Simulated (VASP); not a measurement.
Electronic-structure run of CoO (part 2 of 2)

Continued. System: CoO (4 atoms in the cell). Method: Kohn-Sham DFT of a periodic cell, LDA, VASP PAW LDA potentials, recommended, spin-polarised (VASP 6.6.1); cutoff 350 eV, 6×6×4 k-mesh, Gaussian smearing of 0.02 eV, collinear spins. The structure derives from an entry of the Crystallography Open Database.

Geometry of the input (Å; fractional positions):
```
0.0000  1.9609  -1.9609
0.0000  1.9609  1.9609
3.9255  0.0000  0.0000
Co 0.0000  0.0000  0.0000
Co 0.5000  0.5000  0.5000
O  0.0000  0.0000  0.5000
O  0.5000  0.5000  0.0000
```

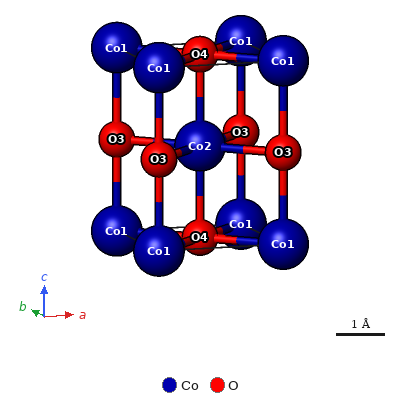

Figure 1. The input geometry (ball-and-stick view of the cell of the calculation, seen slightly off an axis; atoms are numbered from 1 in the order of the input).

### Parts of OUTCAR, continued
```
 E-fermi :  11.3154     XC(G=0): -14.3576

 val. band max:       11.3059556393   @ k =   0.1667   0.0000   0.5000
 cond. band min:      11.3499201233   @ k =   0.0000   0.0000   0.0000
 fundamental gap:      0.0439644840
 Fermi energy:        11.3153882239

 spin component 1

 k-point     1 :       0.0000    0.0000    0.0000
  band No.  band energies     occupation
      1     -11.2250      1.00000
      2      -9.3475      1.00000
      3       2.3553      1.00000
      4       5.4199      1.00000
      5       5.4199      1.00000
      6       6.8995      1.00000
      7       6.9145      1.00000
      8       6.9145      1.00000
      9       7.5623      1.00000
     10       9.2358      1.00000
     11       9.2359      1.00000
     12       9.2480      1.00000
     13       9.5984      1.00000
     14       9.6345      1.00000
     15      10.2885      1.00000
     16      11.1091      1.00000
     17      11.1092      1.00000
     18      11.3499      0.00731
     19      14.2476      0.00000

 k-point     2 :       0.1667    0.0000    0.0000
  band No.  band energies     occupation
      1     -10.9388      1.00000
      2      -9.2542      1.00000
      3       2.5434      1.00000
      4       4.0848      1.00000
      5       4.9542      1.00000
      6       5.4078      1.00000
      7       5.9316      1.00000
      8       6.3233      1.00000
      9       8.5813      1.00000
     10       9.3774      1.00000
     11       9.5948      1.00000
     12       9.6620      1.00000
     13      10.1306      1.00000
     14      10.8948      1.00000
     15      11.0049      1.00000
     16      11.1046      1.00000
     17      11.1138      1.00000
     18      11.4372      0.00000
     19      15.3558      0.00000

 k-point     3 :       0.3333    0.0000    0.0000
  band No.  band energies     occupation
      1     -10.2167      1.00000
      2      -9.1575      1.00000
      3       2.4833      1.00000
      4       3.1054      1.00000
      5       3.2960      1.00000
      6       4.3174      1.00000
      7       4.7630      1.00000
      8       5.1747      1.00000
      9       9.7570      1.00000
     10       9.9469      1.00000
     11      10.2255      1.00000
     12      10.2507      1.00000
     13      10.7018      1.00000
     14      10.8800      1.00000
     15      11.0319      1.00000
     16      11.4288      0.00000
     17      12.6208      0.00000
     18      12.6678      0.00000
     19      17.4410      0.00000

 k-point     4 :       0.5000    0.0000    0.0000
  band No.  band energies     occupation
      1      -9.4693      1.00000
      2      -9.4692      1.00000
      3       2.1175      1.00000
      4       2.1175      1.00000
      5       4.0128      1.00000
      6       4.0129      1.00000
      7       4.1923      1.00000
      8       4.1923      1.00000
      9      10.2483      1.00000
     10      10.2491      1.00000
     11      10.5883      1.00000
     12      10.5894      1.00000
     13      10.7523      1.00000
     14      10.7529      1.00000
     15      11.2938      0.93681
     16      11.2948      0.92761
     17      13.4078      0.00000
     18      13.4082      0.00000
     19      19.4490      0.00000

 k-point     5 :       0.1667    0.1667    0.0000
  band No.  band energies     occupation
      1     -10.6919      1.00000
      2      -9.1885      1.00000
      3       2.7456      1.00000
      4       4.0036      1.00000
      5       4.1078      1.00000
      6       4.2109      1.00000
      7       6.1192      1.00000
      8       6.1319      1.00000
      9       8.7805      1.00000
     10       9.3207      1.00000
     11       9.7679      1.00000
     12      10.2673      1.00000
     13      10.2833      1.00000
     14      10.8054      1.00000
     15      11.0213      1.00000
     16      11.1101      1.00000
     17      11.2012      1.00000
     18      11.7464      0.00000
     19      16.4802      0.00000

 [... the levels of 18 k-points are left out ...]

 k-point    24 :       0.5000    0.0000    0.5000
  band No.  band energies     occupation
      1      -9.2274      1.00000
      2      -9.2272      1.00000
      3       0.8795      1.00000
      4       0.8795      1.00000
      5       3.9990      1.00000
      6       3.9994      1.00000
      7       4.0119      1.00000
      8       4.0119      1.00000
      9      10.6455      1.00000
     10      10.6462      1.00000
     11      10.6577      1.00000
     12      10.6580      1.00000
     13      11.1002      1.00000
     14      11.1004      1.00000
     15      13.4465      0.00000
     16      13.4476      0.00000
     17      13.4857      0.00000
     18      13.4861      0.00000
     19      17.1750      0.00000

 [... further k-points ...]

 spin component 2

 k-point     1 :       0.0000    0.0000    0.0000
  band No.  band energies     occupation
      1     -11.2250      1.00000
      2      -9.3475      1.00000
      3       2.3553      1.00000
      4       5.4199      1.00000
      5       5.4199      1.00000
      6       6.8995      1.00000
      7       6.9145      1.00000
      8       6.9145      1.00000
      9       7.5623      1.00000
     10       9.2358      1.00000
     11       9.2359      1.00000
     12       9.2480      1.00000
     13       9.5984      1.00000
     14       9.6345      1.00000
     15      10.2885      1.00000
     16      11.1091      1.00000
     17      11.1092      1.00000
     18      11.3499      0.00731
     19      14.2476      0.00000

 k-point     2 :       0.1667    0.0000    0.0000
  band No.  band energies     occupation
      1     -10.9388      1.00000
      2      -9.2542      1.00000
      3       2.5434      1.00000
      4       4.0848      1.00000
      5       4.9542      1.00000
      6       5.4078      1.00000
      7       5.9316      1.00000
      8       6.3233      1.00000
      9       8.5813      1.00000
     10       9.3774      1.00000
     11       9.5948      1.00000
     12       9.6620      1.00000
     13      10.1306      1.00000
     14      10.8948      1.00000
     15      11.0049      1.00000
     16      11.1046      1.00000
     17      11.1138      1.00000
     18      11.4372      0.00000
     19      15.3558      0.00000

 k-point     3 :       0.3333    0.0000    0.0000
  band No.  band energies     occupation
      1     -10.2167      1.00000
      2      -9.1575      1.00000
      3       2.4833      1.00000
      4       3.1054      1.00000
      5       3.2960      1.00000
      6       4.3174      1.00000
      7       4.7630      1.00000
      8       5.1747      1.00000
      9       9.7570      1.00000
     10       9.9469      1.00000
     11      10.2255      1.00000
     12      10.2507      1.00000
     13      10.7018      1.00000
     14      10.8800      1.00000
     15      11.0319      1.00000
     16      11.4288      0.00000
     17      12.6208      0.00000
     18      12.6678      0.00000
     19      17.4410      0.00000

 k-point     4 :       0.5000    0.0000    0.0000
  band No.  band energies     occupation
      1      -9.4693      1.00000
      2      -9.4692      1.00000
      3       2.1175      1.00000
      4       2.1175      1.00000
      5       4.0128      1.00000
      6       4.0129      1.00000
      7       4.1923      1.00000
      8       4.1923      1.00000
      9      10.2483      1.00000
     10      10.2491      1.00000
     11      10.5883      1.00000
     12      10.5894      1.00000
     13      10.7523      1.00000
     14      10.7529      1.00000
     15      11.2938      0.93681
     16      11.2948      0.92761
     17      13.4078      0.00000
     18      13.4082      0.00000
     19      19.4489      0.00000

 k-point     5 :       0.1667    0.1667    0.0000
  band No.  band energies     occupation
      1     -10.6919      1.00000
      2      -9.1885      1.00000
      3       2.7456      1.00000
      4       4.0036      1.00000
      5       4.1078      1.00000
      6       4.2109      1.00000
      7       6.1192      1.00000
      8       6.1319      1.00000
      9       8.7805      1.00000
     10       9.3207      1.00000
     11       9.7679      1.00000
     12      10.2673      1.00000
     13      10.2833      1.00000
     14      10.8054      1.00000
     15      11.0213      1.00000
     16      11.1101      1.00000
     17      11.2012      1.00000
     18      11.7464      0.00000
     19      16.4802      0.00000

 [... the levels of 18 k-points are left out ...]

 k-point    24 :       0.5000    0.0000    0.5000
  band No.  band energies     occupation
      1      -9.2274      1.00000
      2      -9.2272      1.00000
      3       0.8795      1.00000
      4       0.8795      1.00000
      5       3.9990      1.00000
      6       3.9994      1.00000
      7       4.0119      1.00000
      8       4.0119      1.00000
      9      10.6455      1.00000
     10      10.6462      1.00000
     11      10.6577      1.00000
     12      10.6580      1.00000
     13      11.1002      1.00000
     14      11.1004      1.00000
     15      13.4465      0.00000
     16      13.4476      0.00000
     17      13.4857      0.00000
     18      13.4861      0.00000
     19      17.1750      0.00000

 [... further k-points ...]

------------------------ aborting loop because EDIFF is reached ----------------------------------------

  FORCE on cell =-STRESS in cart. coord.  units (eV):
  Direction    XX          YY          ZZ          XY          YZ          ZX
  --------------------------------------------------------------------------------------
  -------------------------------------------------------------------------------------
  Total       -0.5634774     -0.5763431     -0.5763431     -0.0000000      0.0000000      0.0000000
  in kB      -29.9041541    -30.5869501    -30.5869501     -0.0000000      0.0000000      0.0000000
  external PRESSURE =     -30.3593514 kB  Pullay stress =       0.0000000 kB

 VOLUME and BASIS-vectors are now :
 -----------------------------------------------------------------------------
  energy-cutoff  :      350.00
  volume of cell :       30.19
      direct lattice vectors                 reciprocal lattice vectors
     0.000000000  1.960939563 -1.960939563     0.000000000  0.254979811 -0.254979811
     0.000000000  1.960939563  1.960939563     0.000000000  0.254979811  0.254979811
     3.925519396  0.000000000  0.000000000     0.254743360  0.000000000  0.000000000

 POSITION                                       TOTAL-FORCE (eV/Angst)
 -----------------------------------------------------------------------------------
      0.00000      0.00000      0.00000        -0.000000     -0.000000     -0.000000
      1.96276      1.96094      0.00000         0.000000     -0.000000      0.000000
      1.96276      0.00000      0.00000        -0.000000     -0.000000     -0.000000
      0.00000      1.96094      0.00000        -0.000000      0.000000      0.000000
 -----------------------------------------------------------------------------------
    total drift:                                0.000000      0.000000     -0.000000

  FREE ENERGIE OF THE ION-ELECTRON SYSTEM (eV)
  ---------------------------------------------------
  free  energy   TOTEN  =       -29.6070565030 eV

  energy  without entropy=      -29.6061607701  energy(sigma->0) =      -29.60660864

 total charge

# of ion       s       p       d       tot
------------------------------------------
    1        0.367   0.532   7.547   8.446
    2        0.367   0.532   7.547   8.446
    3        1.591   3.517   0.000   5.108
    4        1.591   3.517   0.000   5.108
--------------------------------------------------
tot          3.916   8.098  15.094  27.108

 magnetization (x)

# of ion       s       p       d       tot
------------------------------------------
    1       -0.000  -0.000  -0.001  -0.001
    2        0.000   0.000   0.001   0.001
    3       -0.000  -0.000   0.000  -0.000
    4        0.000   0.000   0.000   0.000
--------------------------------------------------
tot          0.000   0.000   0.000   0.000
```

### CONTCAR
```
CoO
   1.00000000000000
     0.0000000000000000    1.9609395633000000   -1.9609395633000000
     0.0000000000000000    1.9609395633000000    1.9609395633000000
     3.9255193957999999    0.0000000000000000    0.0000000000000000
  Co              O
     2     2
Direct
     0.0000000000000000    0.0000000000000000    0.0000000000000000
     0.5000000000000000    0.5000000000000000    0.5000000000000000
     0.0000000000000000    0.0000000000000000    0.5000000000000000
     0.5000000000000000    0.5000000000000000    0.0000000000000000

  0.00000000E+00  0.00000000E+00  0.00000000E+00
  0.00000000E+00  0.00000000E+00  0.00000000E+00
  0.00000000E+00  0.00000000E+00  0.00000000E+00
  0.00000000E+00  0.00000000E+00  0.00000000E+00
```

### Results in brief

| quantity | value |
| --- | --- |
| outcome | converged |
| space group (tolerance 0.01 Å) | Fm-3m (225) |
| electrons treated | 30 |
| free energy | −29.6071 eV |
| Fermi energy of the self-consistent step | 11.315 eV |
| gap on the k-point mesh | none (metallic) |
| gap on the band path | 0.00 eV |
| net moment of the cell | 0.00 μB |
| pressure | −3.04 GPa |
| largest force (length of the vector) | under 0.001 eV/Å |
| wall time | 84 s |
| peak memory | 0.15 GiB |

Hardware used: one MPI rank of Intel Xeon Platinum 8259CL (Skylake/Cascade Lake). The host was shared with other jobs.

Follow-up:

A setting needs another look in the VASP run above. ENCUT = 350 eV lies below the default cutoff (ENMAX) of the O potential. An incomplete basis shows most in the stress, where it acts as a false pressure (Pulay stress), and so also in a relaxed cell. The usual choice for stresses is about 1.3 times the largest ENMAX.

So the calculation was run again with this line in the INCAR, and nothing else changed:

```
ENCUT = 520
```

|  | first run | second run |
| --- | --- | --- |
| pressure (GPa) | -3.04 | 16.87 |

With the change the pressure rises by 19.91 GPa. As far as this setting goes, the second run's values are the better ones. The other settings and the input cell are as before, and weren't tested.

Both runs used VASP 6.6.1, the later one in a build with local bug fixes that don't change this comparison. The second took 251 s on one core of an Intel Xeon Platinum 8375C, on a shared host.

Launch command:

```sh
cat potpaw_LDA.64/Co/POTCAR potpaw_LDA.64/O/POTCAR > POTCAR
mpirun -np 1 vasp_std > vasp.out
```
